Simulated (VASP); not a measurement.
**Electronic-structure run of Ga₄AsP₃ (part 2 of 2)**

The same run, continued: Ga₄AsP₃ (Cm, 8 atoms in the cell); Kohn-Sham DFT of a periodic cell, PBEsol, VASP PAW PBE potentials, recommended, no spin polarisation (VASP 6.6.1); cutoff 200 eV, 7×7×4 k-mesh, Gaussian smearing of 0.02 eV. 

Geometry of the input (Å; fractional positions):
```
-2.6239  2.6239  0.0000
-2.6233  -5.2472  2.6234
2.6228  2.6228  5.2447
Ga 0.9970  0.9940  0.9908
Ga 0.7560  0.5119  0.2515
Ga 0.4986  0.9972  0.5076
Ga 0.2484  0.4969  0.7501
As 0.5634  0.1267  0.1887
P  0.3129  0.6258  0.4407
P  0.0625  0.1251  0.6865
P  0.8112  0.6224  0.9341
```

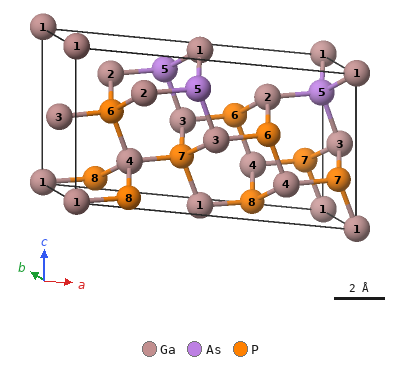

The structure (ball-and-stick view of the cell 2 times as large as that of the calculation, set on its symmetry axes, seen slightly off an axis; atoms are numbered from 1 in the order of the input).

### Parts of OUTCAR, continued
```
 Free energy of the ion-electron system (eV)
  ---------------------------------------------------
  ext. energy  EPLUGINS =         0.00000000
  ---------------------------------------------------
  free energy    TOTEN  =       -36.18165925 eV

  energy without entropy =      -36.18165925  energy(sigma->0) =      -36.18165925

 E-fermi :   6.0910     XC(G=0): -10.6149

 val. band max:        5.9439309769   @ k =   0.0000   0.0000   0.0000
 cond. band min:       7.0798785475   @ k =   0.0000   0.4286   0.0000
 fundamental gap:      1.1359475706
 Fermi energy:         6.0910242086

 k-point     1 :       0.0000    0.0000    0.0000
  band No.  band energies     occupation
      1      -9.6779      2.00000
      2      -9.6634      2.00000
      3      -9.6391      2.00000
      4      -9.6101      2.00000
      5      -9.6040      2.00000
      6      -9.5751      2.00000
      7      -9.5133      2.00000
      8      -9.4983      2.00000
      9      -9.4819      2.00000
     10      -9.4740      2.00000
     11      -9.4638      2.00000
     12      -9.4585      2.00000
     13      -9.4417      2.00000
     14      -9.4297      2.00000
     15      -9.4179      2.00000
     16      -9.4026      2.00000
     17      -9.3953      2.00000
     18      -9.3696      2.00000
     19      -9.3424      2.00000
     20      -9.3105      2.00000
     21      -7.8497      2.00000
     22      -5.3930      2.00000
     23      -5.0488      2.00000
     24      -4.9721      2.00000
     25      -1.7069      2.00000
     26      -1.0164      2.00000
     27      -0.8918      2.00000
     28       1.9619      2.00000
     29       2.0409      2.00000
     30       3.2646      2.00000
     31       3.4831      2.00000
     32       4.5060      2.00000
     33       4.5478      2.00000
     34       5.8637      2.00000
     35       5.9075      2.00000
     36       5.9439      2.00000
     37       7.6908      0.00000
     38       7.9374      0.00000
     39       8.1937      0.00000
     40       8.4849      0.00000
     41       9.6435      0.00000
     42       9.6622      0.00000
     43       9.7798      0.00000

 k-point     2 :       0.1429   -0.0000    0.0000
  band No.  band energies     occupation
      1      -9.6826      2.00000
      2      -9.6742      2.00000
      3      -9.6463      2.00000
      4      -9.5826      2.00000
      5      -9.5572      2.00000
      6      -9.5308      2.00000
      7      -9.5186      2.00000
      8      -9.5025      2.00000
      9      -9.4844      2.00000
     10      -9.4800      2.00000
     11      -9.4687      2.00000
     12      -9.4457      2.00000
     13      -9.4395      2.00000
     14      -9.4259      2.00000
     15      -9.4193      2.00000
     16      -9.4049      2.00000
     17      -9.3955      2.00000
     18      -9.3627      2.00000
     19      -9.3403      2.00000
     20      -9.3144      2.00000
     21      -7.6257      2.00000
     22      -5.2926      2.00000
     23      -4.9785      2.00000
     24      -4.7756      2.00000
     25      -1.4857      2.00000
     26      -1.0333      2.00000
     27      -0.8883      2.00000
     28       1.6415      2.00000
     29       1.8191      2.00000
     30       2.7141      2.00000
     31       3.2141      2.00000
     32       3.4365      2.00000
     33       4.1720      2.00000
     34       4.4084      2.00000
     35       5.2662      2.00000
     36       5.6704      2.00000
     37       8.7241      0.00000
     38       9.0943      0.00000
     39       9.1756      0.00000
     40       9.6020      0.00000
     41       9.6835      0.00000
     42      10.1897      0.00000
     43      10.4097      0.00000

 k-point     3 :       0.2857   -0.0000    0.0000
  band No.  band energies     occupation
      1      -9.6849      2.00000
      2      -9.6713      2.00000
      3      -9.6517      2.00000
      4      -9.5923      2.00000
      5      -9.5359      2.00000
      6      -9.5258      2.00000
      7      -9.5120      2.00000
      8      -9.4962      2.00000
      9      -9.4826      2.00000
     10      -9.4629      2.00000
     11      -9.4548      2.00000
     12      -9.4495      2.00000
     13      -9.4443      2.00000
     14      -9.4271      2.00000
     15      -9.4171      2.00000
     16      -9.4143      2.00000
     17      -9.3833      2.00000
     18      -9.3790      2.00000
     19      -9.3309      2.00000
     20      -9.3239      2.00000
     21      -6.9856      2.00000
     22      -5.0016      2.00000
     23      -4.6999      2.00000
     24      -4.5246      2.00000
     25      -1.2505      2.00000
     26      -1.0657      2.00000
     27      -0.9964      2.00000
     28       1.0482      2.00000
     29       1.3753      2.00000
     30       1.8004      2.00000
     31       2.1949      2.00000
     32       2.6867      2.00000
     33       3.3045      2.00000
     34       3.5848      2.00000
     35       4.0116      2.00000
     36       5.0851      2.00000
     37       8.3632      0.00000
     38       9.1914      0.00000
     39       9.6148      0.00000
     40       9.9389      0.00000
     41      10.0301      0.00000
     42      10.2915      0.00000
     43      10.6145      0.00000

 k-point     4 :       0.4286   -0.0000    0.0000
  band No.  band energies     occupation
      1      -9.6784      2.00000
      2      -9.6666      2.00000
      3      -9.6442      2.00000
      4      -9.6178      2.00000
      5      -9.5318      2.00000
      6      -9.5210      2.00000
      7      -9.4950      2.00000
      8      -9.4837      2.00000
      9      -9.4628      2.00000
     10      -9.4592      2.00000
     11      -9.4523      2.00000
     12      -9.4431      2.00000
     13      -9.4350      2.00000
     14      -9.4186      2.00000
     15      -9.4147      2.00000
     16      -9.4038      2.00000
     17      -9.3769      2.00000
     18      -9.3714      2.00000
     19      -9.3278      2.00000
     20      -9.3153      2.00000
     21      -6.0229      2.00000
     22      -4.9939      2.00000
     23      -4.5960      2.00000
     24      -4.4203      2.00000
     25      -1.3375      2.00000
     26      -1.1051      2.00000
     27      -0.9694      2.00000
     28       0.2697      2.00000
     29       1.1245      2.00000
     30       1.4843      2.00000
     31       1.8436      2.00000
     32       2.4719      2.00000
     33       2.7834      2.00000
     34       3.0545      2.00000
     35       3.3321      2.00000
     36       4.2540      2.00000
     37       8.3358      0.00000
     38       9.3416      0.00000
     39       9.6329      0.00000
     40       9.7546      0.00000
     41      10.2450      0.00000
     42      10.3760      0.00000
     43      10.5506      0.00000

 k-point     5 :       0.0000    0.1429    0.0000
  band No.  band energies     occupation
      1      -9.6831      2.00000
      2      -9.6778      2.00000
      3      -9.6405      2.00000
      4      -9.5957      2.00000
      5      -9.5925      2.00000
      6      -9.5633      2.00000
      7      -9.5128      2.00000
      8      -9.5124      2.00000
      9      -9.4895      2.00000
     10      -9.4831      2.00000
     11      -9.4684      2.00000
     12      -9.4475      2.00000
     13      -9.4430      2.00000
     14      -9.4328      2.00000
     15      -9.4297      2.00000
     16      -9.4074      2.00000
     17      -9.3970      2.00000
     18      -9.3681      2.00000
     19      -9.3435      2.00000
     20      -9.3179      2.00000
     21      -7.7724      2.00000
     22      -5.6236      2.00000
     23      -5.1978      2.00000
     24      -4.7743      2.00000
     25      -1.3522      2.00000
     26      -1.2037      2.00000
     27      -0.9733      2.00000
     28       1.8315      2.00000
     29       2.6952      2.00000
     30       3.0088      2.00000
     31       3.7925      2.00000
     32       4.5478      2.00000
     33       4.5928      2.00000
     34       5.1243      2.00000
     35       5.8062      2.00000
     36       5.8459      2.00000
     37       7.5828      0.00000
     38       7.7714      0.00000
     39       8.5227      0.00000
     40       8.8046      0.00000
     41       9.5618      0.00000
     42       9.8052      0.00000
     43       9.8698      0.00000

 [... the levels of 18 k-points are left out ...]

 k-point    24 :       0.0000    0.1429    0.2500
  band No.  band energies     occupation
      1      -9.6683      2.00000
      2      -9.6606      2.00000
      3      -9.6306      2.00000
      4      -9.5807      2.00000
      5      -9.5510      2.00000
      6      -9.5193      2.00000
      7      -9.5123      2.00000
      8      -9.4992      2.00000
      9      -9.4777      2.00000
     10      -9.4598      2.00000
     11      -9.4498      2.00000
     12      -9.4461      2.00000
     13      -9.4333      2.00000
     14      -9.4293      2.00000
     15      -9.4124      2.00000
     16      -9.3959      2.00000
     17      -9.3759      2.00000
     18      -9.3622      2.00000
     19      -9.3185      2.00000
     20      -9.3170      2.00000
     21      -7.5147      2.00000
     22      -6.1455      2.00000
     23      -5.5734      2.00000
     24      -4.3147      2.00000
     25      -1.4358      2.00000
     26      -0.9752      2.00000
     27       0.0155      2.00000
     28       1.1481      2.00000
     29       3.0729      2.00000
     30       3.1746      2.00000
     31       3.9573      2.00000
     32       4.0964      2.00000
     33       4.2527      2.00000
     34       4.4992      2.00000
     35       5.0238      2.00000
     36       5.1527      2.00000
     37       7.6527      0.00000
     38       8.6359      0.00000
     39       8.6684      0.00000
     40       9.0081      0.00000
     41       9.9193      0.00000
     42      10.3330      0.00000
     43      10.5736      0.00000

 [... further k-points ...]

------------------------ aborting loop because EDIFF is reached ----------------------------------------

  FORCE on cell =-STRESS in cart. coord.  units (eV):
  Direction    XX          YY          ZZ          XY          YZ          ZX
  --------------------------------------------------------------------------------------
  -------------------------------------------------------------------------------------
  Total      -19.1044072    -19.1044072    -19.0837760      0.0444164      0.0224175      0.0224174
  in kB     -211.9415770   -211.9415770   -211.7126981      0.4927488      0.2486968      0.2486959
  external PRESSURE =    -211.8652840 kB  Pullay stress =       0.0000000 kB

 VOLUME and BASIS-vectors are now :
 -----------------------------------------------------------------------------
  energy-cutoff  :      200.00
  volume of cell :      144.42
      direct lattice vectors                 reciprocal lattice vectors
    -2.623916839  2.623916839  0.000000000    -0.238199292  0.142910347  0.047652815
    -2.623308411 -5.247225249  2.623403787    -0.095288945 -0.095288945  0.095305629
     2.622807867  2.622807867  5.244697447     0.047663642  0.047663642  0.142996781

 POSITION                                       TOTAL-FORCE (eV/Angst)
 -----------------------------------------------------------------------------------
     -2.62483     -0.00091      7.80413         0.004160      0.004160      0.052686
     -2.66685     -0.04293      2.66200         0.020862      0.020862     -0.010559
     -2.59273     -2.59273      5.27820        -0.033056     -0.033056     -0.023379
      0.01221      0.01221      5.23769        -0.001118     -0.001118     -0.003472
     -1.31591      1.30801      1.32203         0.000745      0.000745     -0.003529
     -1.30692     -1.30692      3.95301         0.002738      0.002738     -0.009543
      1.30816      1.30816      3.92841         0.002795      0.002795     -0.003910
     -1.31134      1.31258      6.53217         0.002874      0.002874      0.001704
 -----------------------------------------------------------------------------------
    total drift:                               -0.009026     -0.008819      0.016709

  FREE ENERGIE OF THE ION-ELECTRON SYSTEM (eV)
  ---------------------------------------------------
  free  energy   TOTEN  =       -36.1816592477 eV

  energy  without entropy=      -36.1816592477  energy(sigma->0) =      -36.18165925
```

### CONTCAR
```
Ga4AsP3
   1.00000000000000
    -2.6239168388000000    2.6239168388000000    0.0000000000000000
    -2.6233084107000000   -5.2472252494999996    2.6234037868000000
     2.6228078671000001    2.6228078671000001    5.2446974469000001
  Ga              As              P
     4     1     3
Direct
     0.9969912013239579    0.9939824026479158    0.9908134862058233
     0.7559574560388995    0.5119149120777919    0.2514992710301769
     0.4985794211383165    0.9971588422766331    0.5076070015658161
     0.2484268701990544    0.4968537403981159    0.7501366723413483
     0.5633746624172957    0.1267493248345986    0.1886688796177225
     0.3129071181403162    0.6258142362806325    0.4406828210865541
     0.0625464008251626    0.1250928016503181    0.6864532868440207
     0.8112168699169970    0.6224337398339941    0.9341385813085381

  0.00000000E+00  0.00000000E+00  0.00000000E+00
  0.00000000E+00  0.00000000E+00  0.00000000E+00
  0.00000000E+00  0.00000000E+00  0.00000000E+00
  0.00000000E+00  0.00000000E+00  0.00000000E+00
  0.00000000E+00  0.00000000E+00  0.00000000E+00
  0.00000000E+00  0.00000000E+00  0.00000000E+00
  0.00000000E+00  0.00000000E+00  0.00000000E+00
  0.00000000E+00  0.00000000E+00  0.00000000E+00
```

### Summary

```csv
quantity,value
outcome,converged
space group (tolerance 0.01 Å),Cm (8)
electrons treated,72
free energy,−36.1817 eV
Fermi energy of the self-consistent step,6.091 eV
gap on the k-point mesh,1.14 eV
gap on the band path,1.08 eV
pressure,−21.19 GPa
largest force (length of the vector),0.053 eV/Å
hardware,"2 threads of Intel Xeon (Sapphire Rapids), 64 GiB of memory available, shared host"
wall time,63 s (CPU time 2.1 min)
peak memory,0.23 GiB
```

The cell is under a tension of 21 GPa at this level, so it is not at its volume of zero pressure.

Refining the calculation:

A setting needs another look in the VASP run above. ENCUT = 200 eV lies below the default cutoff (ENMAX) of the Ga_d potential. An incomplete basis shows most in the stress, where it acts as a false pressure (Pulay stress), and so also in a relaxed cell. The usual choice for stresses is about 1.3 times the largest ENMAX.

The run was repeated with this line in the INCAR, all else as before:

```
ENCUT = 380
```

|  | first run | second run |
| --- | --- | --- |
| pressure (GPa) | -21.19 | 14.76 |
| gap on the k mesh (eV) | 1.14 | 1.11 |
| largest force on an atom (eV/Å) | 0.053 | 0.015 |

With the change the pressure rises by 35.95 GPa and the largest force falls by 0.038 eV/Å. As far as this setting goes, the second run's values are the better ones. The other settings and the input cell are as before, and weren't tested. The first pressure is no guide to how far the cell lies from equilibrium.

Both runs used VASP 6.6.1, the later one in a build with local bug fixes that don't change this comparison. The second took 248 s on one core of an Intel Xeon 6975P-C, on a shared host.

Command line:

```sh
cat potpaw_PBE.64/Ga_d/POTCAR potpaw_PBE.64/As/POTCAR potpaw_PBE.64/P/POTCAR > POTCAR
mpirun -np 2 vasp_std > vasp.out
```
